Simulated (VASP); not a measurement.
**NaTaO₂: geometry relaxation (part 3 of 4)**

NaTaO₂ (P1, 8 atoms in the cell); Kohn-Sham DFT of a periodic cell, PBE, VASP PAW PBE potentials, recommended, no spin polarisation (VASP 6.6.1); cutoff 520 eV, 7×7×2 k-mesh, Gaussian smearing of 0.05 eV. The structure was built on a prototype by a generator; it need not be a known phase.

Geometry of the input (Å; fractional positions):
```
2.9188  -0.0029  -0.0185
-1.4619  2.5526  0.0383
-0.0732  0.1324  11.6740
Na 0.9959  0.0205  0.9914
Na 0.0177  0.0039  0.5030
Ta 0.3230  0.6698  0.7436
Ta 0.6552  0.3457  0.2529
O  0.3178  0.6748  0.1358
O  0.6690  0.3511  0.6374
O  0.6599  0.3520  0.8599
O  0.3457  0.6790  0.3592
```

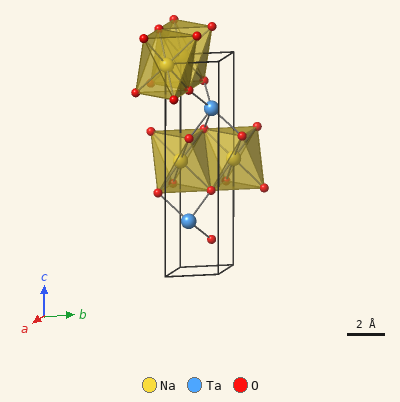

Figure 1. The geometry at step 1, counting from 0 (polyhedral view of the cell of the calculation, seen slightly off an axis; polyhedra are completed across the faces of the cell).

Parts of OUTCAR, continued:
```
 -----------------------------------------------------------------------------------
      2.85443      0.13605     11.67323        -0.001962     -0.052347      0.498652
      0.01368      0.05603      5.91226        -0.137698      0.064359     -0.435989
     -0.07840      1.80118      8.81464        -0.044781      0.350654     -0.319687
      1.42162      0.91335      2.92721         0.208372     -0.119369      0.298742
     -0.06745      1.75617      1.61936         0.084432      0.216445     -0.266900
      1.41407      0.95729      7.47317        -0.064019     -0.086886      0.277923
      1.38293      0.97357     10.11357         0.208304     -0.282491      0.140267
     -0.01466      1.77465      4.28373        -0.252648     -0.090364     -0.193009
 -----------------------------------------------------------------------------------
    total drift:                               -0.002217     -0.016779     -0.024776

  FREE ENERGIE OF THE ION-ELECTRON SYSTEM (eV)
  ---------------------------------------------------
  free  energy   TOTEN  =       -63.6851274683 eV

  energy  without entropy=      -63.6851274683  energy(sigma->0) =      -63.68512747

[... ionic steps 4 to 23 ...]

--------------------------------------- Ionic step       24  -------------------------------------------

 number of electron      59.9999996 magnetization

------------------------ aborting loop because EDIFF is reached ----------------------------------------

  FORCE on cell =-STRESS in cart. coord.  units (eV):
  Direction    XX          YY          ZZ          XY          YZ          ZX
  --------------------------------------------------------------------------------------
  -------------------------------------------------------------------------------------
  Total       -0.0055837     -0.0223854     -0.0340235     -0.0000321     -0.0132475      0.0050077
  in kB       -0.0999838     -0.4008389     -0.6092335     -0.0005756     -0.2372121      0.0896689
  external PRESSURE =      -0.3700187 kB  Pullay stress =       0.0000000 kB

 VOLUME and BASIS-vectors are now :
 -----------------------------------------------------------------------------
  energy-cutoff  :      520.00
  volume of cell :       89.48
      direct lattice vectors                 reciprocal lattice vectors
     2.968412001 -0.000101123  0.000836655     0.336887112  0.194484937 -0.000093341
    -1.484360450  2.571211349 -0.000283290     0.000013255  0.388929393 -0.000018950
     0.002918466  0.000571113 11.723378851    -0.000024042 -0.000004481  0.085299647

 POSITION                                       TOTAL-FORCE (eV/Angst)
 -----------------------------------------------------------------------------------
      2.93997      0.03467     11.69927         0.013850     -0.007562      0.001845
      2.95006      0.02868      5.83972        -0.010816      0.012620     -0.014646
     -0.02024      1.74854      8.76760         0.003352     -0.003495     -0.002319
      1.46127      0.88544      2.90735        -0.004486     -0.002734     -0.020967
     -0.02522      1.74233      1.58278         0.012118      0.007550      0.023601
      1.46737      0.89061      7.44489        -0.025834     -0.001168      0.007977
      1.45925      0.89141     10.09060         0.031308     -0.000056     -0.001207
     -0.02113      1.74317      4.22932        -0.019492     -0.005156      0.005717
 -----------------------------------------------------------------------------------
    total drift:                                0.016730     -0.023776      0.005834

  FREE ENERGIE OF THE ION-ELECTRON SYSTEM (eV)
  ---------------------------------------------------
  free  energy   TOTEN  =       -63.7474339559 eV

  energy  without entropy=      -63.7474339559  energy(sigma->0) =      -63.74743396

--------------------------------------- Ionic step       25  -------------------------------------------

 number of electron      59.9999996 magnetization

------------------------ aborting loop because EDIFF is reached ----------------------------------------

  FORCE on cell =-STRESS in cart. coord.  units (eV):
  Direction    XX          YY          ZZ          XY          YZ          ZX
  --------------------------------------------------------------------------------------
  -------------------------------------------------------------------------------------
  Total       -0.0066189     -0.0329750     -0.0334261      0.0003145     -0.0150716      0.0088478
  in kB       -0.1185077     -0.5904009     -0.5984780      0.0056310     -0.2698491      0.1584163
  external PRESSURE =      -0.4357955 kB  Pullay stress =       0.0000000 kB

 VOLUME and BASIS-vectors are now :
 -----------------------------------------------------------------------------
  energy-cutoff  :      520.00
  volume of cell :       89.48
      direct lattice vectors                 reciprocal lattice vectors
     2.968585248 -0.000098104  0.000876354     0.336867255  0.194481701 -0.000096796
    -1.484444460  2.571248081 -0.000316955     0.000012858  0.388923608 -0.000016860
     0.003075343  0.000508125 11.723659074    -0.000025181 -0.000004023  0.085297608

 POSITION                                       TOTAL-FORCE (eV/Angst)
 -----------------------------------------------------------------------------------
      2.94038      0.03454     11.69957         0.007294     -0.002777      0.005139
      2.95013      0.02873      5.83987         0.001220      0.007319     -0.011066
     -0.02007      1.74851      8.76788         0.000438     -0.003809     -0.008965
      1.46139      0.88541      2.90754        -0.004991     -0.000909     -0.033462
     -0.02510      1.74237      1.58269         0.009793      0.007024      0.031229
      1.46748      0.89055      7.44508        -0.024258     -0.000621      0.012483
      1.45959      0.89138     10.09089         0.028784     -0.000705     -0.002051
     -0.02117      1.74320      4.22938        -0.018281     -0.005522      0.006693
 -----------------------------------------------------------------------------------
    total drift:                                0.020395     -0.023893      0.000859

  FREE ENERGIE OF THE ION-ELECTRON SYSTEM (eV)
  ---------------------------------------------------
  free  energy   TOTEN  =       -63.7474345535 eV

  energy  without entropy=      -63.7474345535  energy(sigma->0) =      -63.74743455

--------------------------------------- Ionic step       26  -------------------------------------------

 number of electron      59.9999996 magnetization

 Free energy of the ion-electron system (eV)
  ---------------------------------------------------
  ext. energy  EPLUGINS =         0.00000000
  ---------------------------------------------------
  free energy    TOTEN  =       -63.74755116 eV

  energy without entropy =      -63.74755116  energy(sigma->0) =      -63.74755116

 E-fermi :   6.4659     XC(G=0): -11.4538

 val. band max:        6.1612484467   @ k =   0.0000   0.0000   0.0000
 cond. band min:       7.4657524015   @ k =   0.0000   0.0000   0.0000
 fundamental gap:      1.3045039548
 Fermi energy:         6.4659026622

 k-point     1 :       0.0000    0.0000    0.0000
  band No.  band energies     occupation
      1     -29.5705      2.00000
      2     -29.5649      2.00000
      3     -28.8712      2.00000
      4     -28.8707      2.00000
      5     -28.8659      2.00000
      6     -28.8654      2.00000
      7     -18.5636      2.00000
      8     -18.5360      2.00000
      9     -18.4096      2.00000
     10     -18.4089      2.00000
     11     -18.4075      2.00000
     12     -18.4068      2.00000
     13     -14.7635      2.00000
     14     -14.5412      2.00000
     15     -13.5163      2.00000
     16     -13.2852      2.00000
     17      -2.3997      2.00000
     18      -1.8178      2.00000
     19       0.5854      2.00000
     20       0.7549      2.00000
     21       0.7571      2.00000
     22       0.7891      2.00000
     23       0.7914      2.00000
     24       1.4654      2.00000
     25       1.4698      2.00000
     26       1.5125      2.00000
     27       1.5163      2.00000
     28       1.7712      2.00000
     29       5.4255      2.00000
     30       6.1612      2.00000
     31       7.4658      0.00000
     32       7.9574      0.00000
     33       8.0369      0.00000
     34       8.0400      0.00000
     35       8.0858      0.00000
     36       8.0887      0.00000

 k-point     2 :       0.1429   -0.0000   -0.0000
  band No.  band energies     occupation
      1     -29.5296      2.00000
      2     -29.5241      2.00000
      3     -29.0605      2.00000
      4     -29.0552      2.00000
      5     -28.9103      2.00000
      6     -28.9050      2.00000
      7     -18.5355      2.00000
      8     -18.5169      2.00000
      9     -18.4665      2.00000
     10     -18.4640      2.00000
     11     -18.4198      2.00000
     12     -18.4173      2.00000
     13     -14.5185      2.00000
     14     -14.3432      2.00000
     15     -13.5259      2.00000
     16     -13.3438      2.00000
     17      -2.0067      2.00000
     18      -1.4583      2.00000
     19       0.0696      2.00000
     20       0.0903      2.00000
     21       0.2296      2.00000
     22       0.8594      2.00000
     23       0.9485      2.00000
     24       0.9812      2.00000
     25       1.2042      2.00000
     26       1.2421      2.00000
     27       1.5659      2.00000
     28       1.9088      2.00000
     29       5.4758      2.00000
     30       5.5621      2.00000
     31       7.5960      0.00000
     32       8.3401      0.00000
     33       8.3681      0.00000
     34       8.3794      0.00000
     35       8.5537      0.00000
     36       8.6261      0.00000

 k-point     3 :       0.2857   -0.0000    0.0000
  band No.  band energies     occupation
      1     -29.4645      2.00000
      2     -29.4591      2.00000
      3     -29.4363      2.00000
      4     -29.4309      2.00000
      5     -28.9976      2.00000
      6     -28.9923      2.00000
      7     -18.5906      2.00000
      8     -18.5878      2.00000
      9     -18.4757      2.00000
     10     -18.4707      2.00000
     11     -18.4432      2.00000
     12     -18.4408      2.00000
     13     -13.9934      2.00000
     14     -13.9141      2.00000
     15     -13.5609      2.00000
     16     -13.4750      2.00000
     17      -1.5983      2.00000
     18      -1.2427      2.00000
     19      -0.6097      2.00000
     20      -0.4212      2.00000
     21      -0.3369      2.00000
     22       0.0040      2.00000
     23       0.6891      2.00000
     24       0.7106      2.00000
     25       1.3145      2.00000
     26       1.3399      2.00000
     27       1.3833      2.00000
     28       1.6688      2.00000
     29       4.7576      2.00000
     30       4.9014      2.00000
     31       8.6097      0.00000
     32       8.6307      0.00000
     33       9.0080      0.00000
     34       9.1973      0.00000
     35       9.3528      0.00000
     36       9.3739      0.00000

 k-point     4 :       0.4286   -0.0000    0.0000
  band No.  band energies     occupation
      1     -29.7695      2.00000
      2     -29.7641      2.00000
      3     -29.3602      2.00000
      4     -29.3547      2.00000
      5     -29.0665      2.00000
      6     -29.0612      2.00000
      7     -18.6844      2.00000
      8     -18.6825      2.00000
      9     -18.4620      2.00000
     10     -18.4595      2.00000
     11     -18.4339      2.00000
     12     -18.4317      2.00000
     13     -13.6238      2.00000
     14     -13.6165      2.00000
     15     -13.5604      2.00000
     16     -13.5575      2.00000
     17      -1.9286      2.00000
     18      -1.6839      2.00000
     19      -0.7251      2.00000
     20      -0.6260      2.00000
     21      -0.5001      2.00000
     22      -0.2810      2.00000
     23       0.3286      2.00000
     24       0.3403      2.00000
     25       1.2369      2.00000
     26       1.4264      2.00000
     27       1.5394      2.00000
     28       1.5518      2.00000
     29       4.7091      2.00000
     30       4.9082      2.00000
     31       8.9873      0.00000
     32       9.4232      0.00000
     33       9.6094      0.00000
     34       9.7213      0.00000
     35      10.7035      0.00000
     36      10.7117      0.00000

 k-point     5 :       0.0000    0.1429    0.0000
  band No.  band energies     occupation
      1     -29.5295      2.00000
      2     -29.5240      2.00000
      3     -29.0604      2.00000
      4     -29.0550      2.00000
      5     -28.9106      2.00000
      6     -28.9053      2.00000
      7     -18.5354      2.00000
      8     -18.5168      2.00000
      9     -18.4663      2.00000
     10     -18.4636      2.00000
     11     -18.4200      2.00000
     12     -18.4178      2.00000
     13     -14.5181      2.00000
     14     -14.3431      2.00000
     15     -13.5259      2.00000
     16     -13.3443      2.00000
     17      -2.0063      2.00000
     18      -1.4580      2.00000
     19       0.0705      2.00000
     20       0.0914      2.00000
     21       0.2283      2.00000
     22       0.8572      2.00000
     23       0.9474      2.00000
     24       0.9801      2.00000
     25       1.2072      2.00000
     26       1.2447      2.00000
     27       1.5647      2.00000
     28       1.9086      2.00000
     29       5.4741      2.00000
     30       5.5603      2.00000
     31       7.5974      0.00000
     32       8.3403      0.00000
     33       8.3681      0.00000
     34       8.3795      0.00000
     35       8.5533      0.00000
     36       8.6287      0.00000

 [... the levels of 18 k-points are left out ...]

 k-point    24 :      -0.2857    0.4286    0.0000
  band No.  band energies     occupation
      1     -29.6301      2.00000
      2     -29.6244      2.00000
      3     -29.3772      2.00000
      4     -29.3719      2.00000
      5     -29.1322      2.00000
      6     -29.1269      2.00000
      7     -18.6390      2.00000
      8     -18.6366      2.00000
      9     -18.4838      2.00000
     10     -18.4820      2.00000
     11     -18.4422      2.00000
     12     -18.4400      2.00000
     13     -13.6758      2.00000
     14     -13.6433      2.00000
     15     -13.5880      2.00000
     16     -13.5494      2.00000
     17      -1.5096      2.00000
     18      -1.2536      2.00000
     19      -0.7502      2.00000
     20      -0.6188      2.00000
     21      -0.5265      2.00000
     22      -0.3555      2.00000
     23       0.2338      2.00000
     24       0.4810      2.00000
     25       1.1568      2.00000
     26       1.2039      2.00000
     27       1.4876      2.00000
     28       1.5819      2.00000
     29       4.7428      2.00000
     30       4.8551      2.00000
     31       8.7698      0.00000
     32       8.9187      0.00000
     33       9.1979      0.00000
     34       9.6815      0.00000
     35      10.1981      0.00000
     36      10.4807      0.00000

 [... further k-points ...]

------------------------ aborting loop because EDIFF is reached ----------------------------------------

  FORCE on cell =-STRESS in cart. coord.  units (eV):
  Direction    XX          YY          ZZ          XY          YZ          ZX
  --------------------------------------------------------------------------------------
  -------------------------------------------------------------------------------------
  Total       -0.0843827     -0.0533736     -0.0535698     -0.0004217     -0.0003601     -0.0165149
  in kB       -1.5106283     -0.9554999     -0.9590131     -0.0075500     -0.0064474     -0.2956522
  external PRESSURE =      -1.1417138 kB  Pullay stress =       0.0000000 kB

 VOLUME and BASIS-vectors are now :
 -----------------------------------------------------------------------------
  energy-cutoff  :      520.00
  volume of cell :       89.50
      direct lattice vectors                 reciprocal lattice vectors
     2.969362911 -0.000078384  0.001204630     0.336777758  0.194496168 -0.000114470
    -1.484816169  2.571017105 -0.000739907     0.000010258  0.388957058  0.000022289
     0.004372699 -0.000671893 11.723158923    -0.000034605  0.000004563  0.085301254

 POSITION                                       TOTAL-FORCE (eV/Angst)
 -----------------------------------------------------------------------------------
      2.94316      0.03295     11.69946         0.006412     -0.001264      0.000075
      2.95066      0.02883      5.83937        -0.000102      0.003204     -0.006779
     -0.01880      1.74732      8.76737        -0.000137     -0.001542     -0.004051
      1.46192      0.88485      2.90671        -0.003633      0.004027      0.010090
     -0.02405      1.74244      1.58305         0.001535     -0.002311      0.005787
      1.46737      0.88954      7.44531        -0.000864      0.000587      0.001945
      1.46280      0.89032     10.09060         0.008214      0.001068      0.001485
     -0.02189      1.74252      4.22910        -0.011425     -0.003768     -0.008552
 -----------------------------------------------------------------------------------
    total drift:                                0.022656     -0.018082      0.007186

  FREE ENERGIE OF THE ION-ELECTRON SYSTEM (eV)
  ---------------------------------------------------
  free  energy   TOTEN  =       -63.7475511611 eV

  energy  without entropy=      -63.7475511611  energy(sigma->0) =      -63.74755116

 reached required accuracy - stopping structural energy minimisation
```

CONTCAR:
```
NaTaO2
   1.00000000000000
     2.9693629105704491   -0.0000783839711385    0.0012046301826763
    -1.4848161687543744    2.5710171047577273   -0.0007399074514726
     0.0043726990427353   -0.0006718934986538   11.7231589229801187
  Na              Ta              O
     2     2     4
Direct
     0.9962616420279242    0.0131086315288225    0.9978771672931041
     0.9986543298516078    0.0113729265210419    0.4980035839376093
     0.3325115580634089    0.6798294169328986    0.7478761658800216
     0.6641091737236758    0.3442474835345222    0.2478996977378476
     0.3306195449103686    0.6777713043299826    0.1350445244509556
     0.6663381252126671    0.3461727389626974    0.6350479163228847
     0.6646484209545651    0.3465379628316831    0.8606946662855858
     0.3310575052557801    0.6778611253583602    0.3607558380920016

  0.00000000E+00  0.00000000E+00  0.00000000E+00
  0.00000000E+00  0.00000000E+00  0.00000000E+00
  0.00000000E+00  0.00000000E+00  0.00000000E+00
  0.00000000E+00  0.00000000E+00  0.00000000E+00
  0.00000000E+00  0.00000000E+00  0.00000000E+00
  0.00000000E+00  0.00000000E+00  0.00000000E+00
  0.00000000E+00  0.00000000E+00  0.00000000E+00
  0.00000000E+00  0.00000000E+00  0.00000000E+00
```

Trajectory as extended XYZ (Å, eV, eV/Å), 26 frames, from step=0 to step=25:
```
8
Lattice="2.9188 -0.0029 -0.0185 -1.4619 2.5526 0.0383 -0.0732 0.1324 11.6740" Properties=species:S:1:pos:R:3:forces:R:3 step=0 energy=-63.39932
Na    2.8043    0.1806   11.5559   -0.0027  -0.0730   0.6860
Na    0.0091    0.0765    5.8716   -0.1290   0.0934  -0.5685
Ta   -0.0909    1.8073    8.7004    0.1305   0.5769   2.3950
Ta    1.3886    0.9141    2.9536    0.5983   0.0077  -2.6805
O    -0.0687    1.7396    1.6047   -0.0193   0.2941   0.4014
O     1.3926    0.9788    7.4425   -0.2882  -0.1650  -1.7329
O     1.3485    1.0105   10.0394    0.2501  -0.4310  -0.6406
O    -0.0100    1.7799    4.2133   -0.5398  -0.3030   2.1401
8
Lattice="3.0204 -0.0002 -0.0097 -1.5104 2.6201 0.0075 -0.0386 0.0121 11.9483" Properties=species:S:1:pos:R:3:forces:R:3 step=1 energy=-63.01894
Na    2.9387    0.0615   11.8700    0.0016  -0.0315   0.2392
Na    0.0216    0.0212    5.9815   -0.1565   0.0257  -0.2385
Ta   -0.0580    1.7913    9.0046   -0.1182  -0.0395  -3.7439
Ta    1.4766    0.9106    2.8858   -0.1836  -0.0678   3.9427
O    -0.0654    1.7840    1.6437    0.2569   0.0162  -1.2582
O     1.4509    0.9204    7.5269    0.0909  -0.0252   2.6401
O     1.4406    0.9116   10.2389    0.1191   0.0622   1.2818
O    -0.0220    1.7673    4.3998   -0.0102   0.0599  -2.8632
8
Lattice="2.9567 -0.0019 -0.0152 -1.4800 2.5777 0.0268 -0.0603 0.0876 11.7761" Properties=species:S:1:pos:R:3:forces:R:3 step=2 energy=-63.68513
Na    2.8544    0.1361   11.6732   -0.0020  -0.0523   0.4987
Na    0.0137    0.0560    5.9123   -0.1377   0.0644  -0.4360
Ta   -0.0784    1.8012    8.8146   -0.0448   0.3507  -0.3197
Ta    1.4216    0.9133    2.9272    0.2084  -0.1194   0.2987
O    -0.0675    1.7562    1.6194    0.0844   0.2164  -0.2669
O     1.4141    0.9573    7.4732   -0.0640  -0.0869   0.2779
O     1.3829    0.9736   10.1136    0.2083  -0.2825   0.1403
O    -0.0147    1.7747    4.2837   -0.2526  -0.0904  -0.1930
```

(Continued in part 4 of 4.)

Cost: the PBE cell relaxation behind this (8 atoms in its input) needed 12 min of wall time on one MPI rank of Intel Xeon Platinum 8488C (Sapphire Rapids). Command: `mpirun -np 1 vasp_std > vasp.out`. The host was shared with other jobs, which can slow a run.

A closer look at the VASP input:

The output of the VASP run above holds a warning:

```
You have a (more or less) 'small supercell' and for smaller cells
it is recommended to use the reciprocal-space projection scheme!
The real-space optimization is not efficient for small cells and it
is also less accurate ...
Therefore, set LREAL=.FALSE. in the INCAR file.
```

LREAL = Auto evaluates the projectors on a real-space grid. That approximation is meant to save time in large cells, and LREAL = .FALSE. avoids its error.

The run was repeated with this line in the INCAR, and nothing else changed:

```
LREAL = .FALSE.
```

The warning no longer appears.

|  | first run | second run |
| --- | --- | --- |
| energy per atom, σ → 0 (eV) | -7.9684 | -7.9683 |
| relaxed volume per atom (Å³) | 11.19 | 11.18 |

Here the values hardly move, which could only be known by checking.

Both runs used VASP 6.6.1, the later one in a build with local bug fixes. The second took 6.6 min on one core of an Intel Xeon 6975P-C, on a shared host.
